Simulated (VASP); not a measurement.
## SrHfO$_{3}$: workfunction calculation (part 2 of 2)

SrHfO$_{3}$ (slab, 10 atoms in the cell); Kohn-Sham DFT of a periodic cell, PBEsol, VASP PAW PBE potentials, recommended, no spin polarisation (VASP 6.6.1); cutoff 230 eV, 7×7×1 k-mesh, Gaussian smearing of 0.03 eV. 

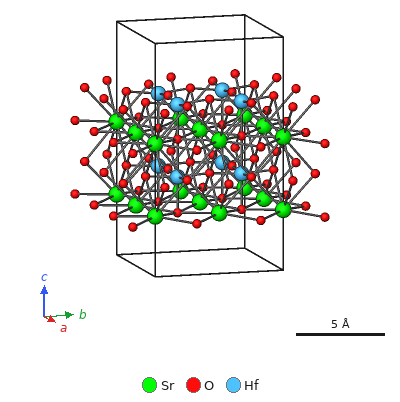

Fig. 1: The structure (ball-and-stick view of the 2 × 2 repeat of the cell, with the vacuum cut short, seen slightly off an axis; bonded neighbours outside the cell are drawn too).

Parts of OUTCAR, continued
```
 k-point     2 :       0.1429    0.0000    0.0000
  band No.  band energies     occupation
      1     -35.3028      2.00000
      2     -34.2607      2.00000
      3     -30.0145      2.00000
      4     -29.9163      2.00000
      5     -29.7089      2.00000
      6     -29.1826      2.00000
      7     -29.0735      2.00000
      8     -28.9895      2.00000
      9     -20.1918      2.00000
     10     -19.4225      2.00000
     11     -18.7729      2.00000
     12     -18.4274      2.00000
     13     -18.2045      2.00000
     14     -17.8421      2.00000
     15     -17.2845      2.00000
     16     -17.1871      2.00000
     17     -17.0046      2.00000
     18     -16.2512      2.00000
     19     -16.1813      2.00000
     20     -16.0600      2.00000
     21      -5.3359      2.00000
     22      -4.8788      2.00000
     23      -4.3184      2.00000
     24      -4.1950      2.00000
     25      -4.0992      2.00000
     26      -3.7905      2.00000
     27      -3.7298      2.00000
     28      -3.2383      2.00000
     29      -3.1674      2.00000
     30      -3.1104      2.00000
     31      -2.8582      2.00000
     32      -2.8370      2.00000
     33      -2.6370      2.00000
     34      -2.4806      2.00000
     35      -2.1765      2.00000
     36      -2.1747      2.00000
     37      -1.4318      2.00000
     38      -1.0488      2.00000
     39       1.2707      0.00000
     40       2.7283      0.00000
     41       2.8654      0.00000
     42       3.0515      0.00000
     43       3.0720      0.00000
     44       3.3084      0.00000
     45       3.7235      0.00000

 k-point     3 :       0.2857    0.0000    0.0000
  band No.  band energies     occupation
      1     -35.2912      2.00000
      2     -34.2476      2.00000
      3     -30.2144      2.00000
      4     -29.9087      2.00000
      5     -29.7049      2.00000
      6     -29.2528      2.00000
      7     -29.1751      2.00000
      8     -28.9828      2.00000
      9     -20.0557      2.00000
     10     -18.8873      2.00000
     11     -18.7362      2.00000
     12     -18.5302      2.00000
     13     -18.2190      2.00000
     14     -17.2952      2.00000
     15     -17.1760      2.00000
     16     -17.1631      2.00000
     17     -16.7031      2.00000
     18     -16.2225      2.00000
     19     -16.0510      2.00000
     20     -16.0109      2.00000
     21      -5.9119      2.00000
     22      -5.2951      2.00000
     23      -4.9900      2.00000
     24      -4.7046      2.00000
     25      -4.4767      2.00000
     26      -4.1790      2.00000
     27      -4.0337      2.00000
     28      -3.9177      2.00000
     29      -3.7913      2.00000
     30      -3.4599      2.00000
     31      -3.1509      2.00000
     32      -2.9519      2.00000
     33      -2.8708      2.00000
     34      -2.6724      2.00000
     35      -2.2446      2.00000
     36      -2.2386      2.00000
     37      -2.0544      2.00000
     38      -1.1536      2.00000
     39       1.8628      0.00000
     40       3.1809      0.00000
     41       3.4810      0.00000
     42       3.7108      0.00000
     43       4.2494      0.00000
     44       4.2916      0.00000
     45       4.5261      0.00000

 k-point     4 :       0.4286    0.0000    0.0000
  band No.  band energies     occupation
      1     -35.2818      2.00000
      2     -34.2371      2.00000
      3     -30.3640      2.00000
      4     -29.9028      2.00000
      5     -29.7020      2.00000
      6     -29.3837      2.00000
      7     -29.1745      2.00000
      8     -28.9776      2.00000
      9     -20.0467      2.00000
     10     -18.9805      2.00000
     11     -18.6804      2.00000
     12     -18.1816      2.00000
     13     -18.1053      2.00000
     14     -17.2013      2.00000
     15     -17.1436      2.00000
     16     -16.6345      2.00000
     17     -16.5185      2.00000
     18     -16.1992      2.00000
     19     -15.9010      2.00000
     20     -15.8906      2.00000
     21      -6.8070      2.00000
     22      -6.1548      2.00000
     23      -5.3268      2.00000
     24      -5.1163      2.00000
     25      -4.9941      2.00000
     26      -4.7134      2.00000
     27      -4.2550      2.00000
     28      -4.2119      2.00000
     29      -4.1433      2.00000
     30      -3.6861      2.00000
     31      -3.2828      2.00000
     32      -3.1730      2.00000
     33      -3.0369      2.00000
     34      -2.6291      2.00000
     35      -2.4530      2.00000
     36      -2.2602      2.00000
     37      -2.2056      2.00000
     38      -1.1868      2.00000
     39       2.6865      0.00000
     40       3.5315      0.00000
     41       3.6883      0.00000
     42       4.6251      0.00000
     43       4.8699      0.00000
     44       4.8897      0.00000
     45       4.9617      0.00000

 k-point     5 :       0.1429    0.1429    0.0000
  band No.  band energies     occupation
      1     -35.2976      2.00000
      2     -34.2549      2.00000
      3     -30.0124      2.00000
      4     -30.0105      2.00000
      5     -29.7065      2.00000
      6     -29.1813      2.00000
      7     -29.0717      2.00000
      8     -29.0706      2.00000
      9     -19.9571      2.00000
     10     -19.3051      2.00000
     11     -18.7667      2.00000
     12     -18.3469      2.00000
     13     -18.1667      2.00000
     14     -17.7349      2.00000
     15     -17.2937      2.00000
     16     -17.2420      2.00000
     17     -16.8701      2.00000
     18     -16.3065      2.00000
     19     -16.0940      2.00000
     20     -16.0624      2.00000
     21      -5.4138      2.00000
     22      -5.0115      2.00000
     23      -4.7193      2.00000
     24      -4.6538      2.00000
     25      -4.0117      2.00000
     26      -3.8510      2.00000
     27      -3.5430      2.00000
     28      -3.4459      2.00000
     29      -3.3056      2.00000
     30      -3.0675      2.00000
     31      -3.0297      2.00000
     32      -2.9032      2.00000
     33      -2.8175      2.00000
     34      -2.7471      2.00000
     35      -2.6376      2.00000
     36      -2.0032      2.00000
     37      -1.7299      2.00000
     38      -1.2949      2.00000
     39       1.4637      0.00000
     40       2.8417      0.00000
     41       3.2277      0.00000
     42       3.2786      0.00000
     43       3.4124      0.00000
     44       3.5967      0.00000
     45       3.9416      0.00000

 [... the levels of 4 k-points are left out ...]

 k-point    10 :       0.4286    0.4286    0.0000
  band No.  band energies     occupation
      1     -35.2554      2.00000
      2     -34.2082      2.00000
      3     -30.3530      2.00000
      4     -30.3527      2.00000
      5     -29.6827      2.00000
      6     -29.3737      2.00000
      7     -29.3734      2.00000
      8     -29.1580      2.00000
      9     -18.6760      2.00000
     10     -18.2165      2.00000
     11     -18.0624      2.00000
     12     -17.9324      2.00000
     13     -17.4616      2.00000
     14     -17.2718      2.00000
     15     -17.1497      2.00000
     16     -16.7263      2.00000
     17     -16.7122      2.00000
     18     -16.3091      2.00000
     19     -16.0675      2.00000
     20     -16.0247      2.00000
     21      -6.9670      2.00000
     22      -6.8076      2.00000
     23      -6.7170      2.00000
     24      -5.6134      2.00000
     25      -5.5444      2.00000
     26      -5.3263      2.00000
     27      -5.2338      2.00000
     28      -5.1143      2.00000
     29      -4.8929      2.00000
     30      -4.1327      2.00000
     31      -4.0550      2.00000
     32      -3.1846      2.00000
     33      -3.0117      2.00000
     34      -2.9573      2.00000
     35      -2.3657      2.00000
     36      -2.3172      2.00000
     37      -2.0156      2.00000
     38      -0.2321      2.00000
     39       3.5085      0.00000
     40       3.7071      0.00000
     41       4.4495      0.00000
     42       4.9995      0.00000
     43       5.1721      0.00000
     44       5.3893      0.00000
     45       5.4864      0.00000

------------------------ aborting loop because EDIFF is reached ----------------------------------------

  FORCE on cell =-STRESS in cart. coord.  units (eV):
  Direction    XX          YY          ZZ          XY          YZ          ZX
  --------------------------------------------------------------------------------------
  -------------------------------------------------------------------------------------
  Total      -49.3313643    -49.3313643    -77.9453992      0.0000000     -0.0000000      0.0000000
  in kB     -277.9841871   -277.9841871   -439.2254047      0.0000000     -0.0000000      0.0000000
  external PRESSURE =    -331.7312596 kB  Pullay stress =       0.0000000 kB

 VOLUME and BASIS-vectors are now :
 -----------------------------------------------------------------------------
  energy-cutoff  :      230.00
  volume of cell :      284.32
      direct lattice vectors                 reciprocal lattice vectors
     3.799160000  0.000000000  0.000000000     0.263216079  0.000000000  0.000000000
     0.000000000  3.799160000  0.000000000     0.000000000  0.263216079  0.000000000
     0.000000000  0.000000000 19.698740000     0.000000000  0.000000000  0.050764668

 POSITION                                       TOTAL-FORCE (eV/Angst)
 -----------------------------------------------------------------------------------
      0.00000      0.00000      6.79776        -0.000000      0.000000     -0.004185
      0.00000      0.00000     10.98646        -0.000000      0.000000      0.002186
      1.89958      1.89958      6.59430        -0.000000      0.000000      0.004697
      0.00000      1.89958      8.78684        -0.000000      0.000000      0.002967
      1.89958      0.00000      8.78684        -0.000000      0.000000      0.002967
      1.89958      1.89958     10.83782        -0.000000      0.000000     -0.004099
      0.00000      1.89958     13.05137         0.000000     -0.000000     -0.002254
      1.89958      0.00000     13.05137        -0.000000      0.000000     -0.002254
      1.89958      1.89958      8.66388        -0.000000      0.000000      0.007401
      1.89958      1.89958     12.83662         0.000000      0.000000     -0.007427
 -----------------------------------------------------------------------------------
    total drift:                                0.000000      0.000000      0.009808

  FREE ENERGIE OF THE ION-ELECTRON SYSTEM (eV)
  ---------------------------------------------------
  free  energy   TOTEN  =       -87.5216702791 eV

  energy  without entropy=      -87.5216702791  energy(sigma->0) =      -87.52167028

 vacuum level on the upper side and lower side of the slab         5.003         2.070
```

CONTCAR
```
SrHfO3
   1.00000000000000
     3.7991600000000001    0.0000000000000000    0.0000000000000000
     0.0000000000000000    3.7991600000000001    0.0000000000000000
     0.0000000000000000    0.0000000000000000   19.6987400000000008
  Sr              O               Hf
     2     6     2
Direct
     0.0000000000000000    0.0000000000000000    0.3450861523338560
     0.0000000000000000    0.0000000000000000    0.5577239345345859
     0.5000000000000000    0.5000000000000000    0.3347574226596990
     0.0000000000000000    0.5000000000000000    0.4460610819107700
     0.5000000000000000    0.0000000000000000    0.4460610819107700
     0.5000000000000000    0.5000000000000000    0.5501785244180724
     0.0000000000000000    0.5000000000000000    0.6625487062795017
     0.5000000000000000    0.0000000000000000    0.6625487062795017
     0.5000000000000000    0.5000000000000000    0.4398189761304110
     0.5000000000000000    0.5000000000000000    0.6516469635428308

  0.00000000E+00  0.00000000E+00  0.00000000E+00
  0.00000000E+00  0.00000000E+00  0.00000000E+00
  0.00000000E+00  0.00000000E+00  0.00000000E+00
  0.00000000E+00  0.00000000E+00  0.00000000E+00
  0.00000000E+00  0.00000000E+00  0.00000000E+00
  0.00000000E+00  0.00000000E+00  0.00000000E+00
  0.00000000E+00  0.00000000E+00  0.00000000E+00
  0.00000000E+00  0.00000000E+00  0.00000000E+00
  0.00000000E+00  0.00000000E+00  0.00000000E+00
  0.00000000E+00  0.00000000E+00  0.00000000E+00
```

The run was set up as follows.

INCAR
```
PREC = Accurate
ENCUT = 230
EDIFF = 1E-7
ISMEAR = 0
SIGMA = 0.03
LREAL = F
LASPH = T
NELM = 60
ALGO = Normal
ISIF = 2
LWAVE = F
LCHARG = T
LDIPOL = T
IDIPOL = 3
DIPOL = 0.5 0.5 0.510
GGA = PS
LVHAR = T
LVACPOTAV = T
KPAR = 4
```

KPOINTS
```
Automatic mesh
0
Gamma
  7 7 1
```

POSCAR
```
SrHfO3                                  
1.0
    3.7991600000      0.0000000000      0.0000000000
    0.0000000000      3.7991600000      0.0000000000
    0.0000000000      0.0000000000     19.6987400000
  Sr              O               Hf            
     2     6     2
Direct
     0.0000000000000000    0.0000000000000000    0.3450861523338584
     0.0000000000000000    1.0000000000000000    0.5577239345345848
     0.5000000000000000    0.5000000000000000    0.3347574226596979
     0.0000000000000000    0.5000000000000000    0.4460610819107723
     0.5000000000000000    0.0000000000000000    0.4460610819107723
     0.5000000000000000    0.5000000000000000    0.5501785244180696
     0.0000000000000000    0.5000000000000000    0.6625487062795026
     0.5000000000000000    1.0000000000000000    0.6625487062795026
     0.5000000000000000    0.5000000000000000    0.4398189761304101
     0.5000000000000000    0.5000000000000000    0.6516469635428277
```

Command:
```bash
cat potpaw_PBE.64/Sr_sv/POTCAR potpaw_PBE.64/O/POTCAR potpaw_PBE.64/Hf_pv/POTCAR > POTCAR
mpirun -np 4 vasp_std > vasp.out
```

Key numbers

| quantity | value |
| --- | --- |
| outcome | converged |
| electrons treated | 76 |
| free energy | −87.5217 eV |
| Fermi energy of the self-consistent step | −0.065 eV |
| gap on the k-point mesh | 1.28 eV |
| largest force (length of the vector) | 0.007 eV/Å |
| hardware | 4 threads of Intel Xeon @ 2.50GHz (Skylake/Cascade Lake), 64 GiB of memory available, shared host |
| wall time | 27 s (CPU time 1.8 min) |
| peak memory | 0.2 GiB |

Remarks

Spin–orbit coupling is left out, which matters for Hf.

Refining the calculation:

A setting needs another look in the VASP run above. ENCUT = 230 eV lies below the default cutoff (ENMAX) of the O potential. An incomplete basis shows most in the stress, where it acts as a false pressure (Pulay stress), and so also in a relaxed cell. The usual choice for stresses is about 1.3 times the largest ENMAX.

The run was repeated with this line in the INCAR, and nothing else changed:

```
ENCUT = 520
```

|  | first run | second run |
| --- | --- | --- |
| pressure (GPa) | -33.17 | 11.14 |
| gap on the k mesh (eV) | 1.28 | 1.31 |
| largest force on an atom (eV/Å) | 0.007 | 0.153 |
| work function, upper side (eV) | 5.07 | 4.96 |

With the change the pressure rises by 44.31 GPa and the largest force rises by 0.146 eV/Å. As far as this setting goes, the second run's values are the better ones. The other settings and the input cell are as before, and weren't tested.

Both runs used VASP 6.6.1, the later one in a build with local bug fixes that don't change this comparison. The second took 137 s on one core of an Intel Xeon 6975P-C, on a shared host.
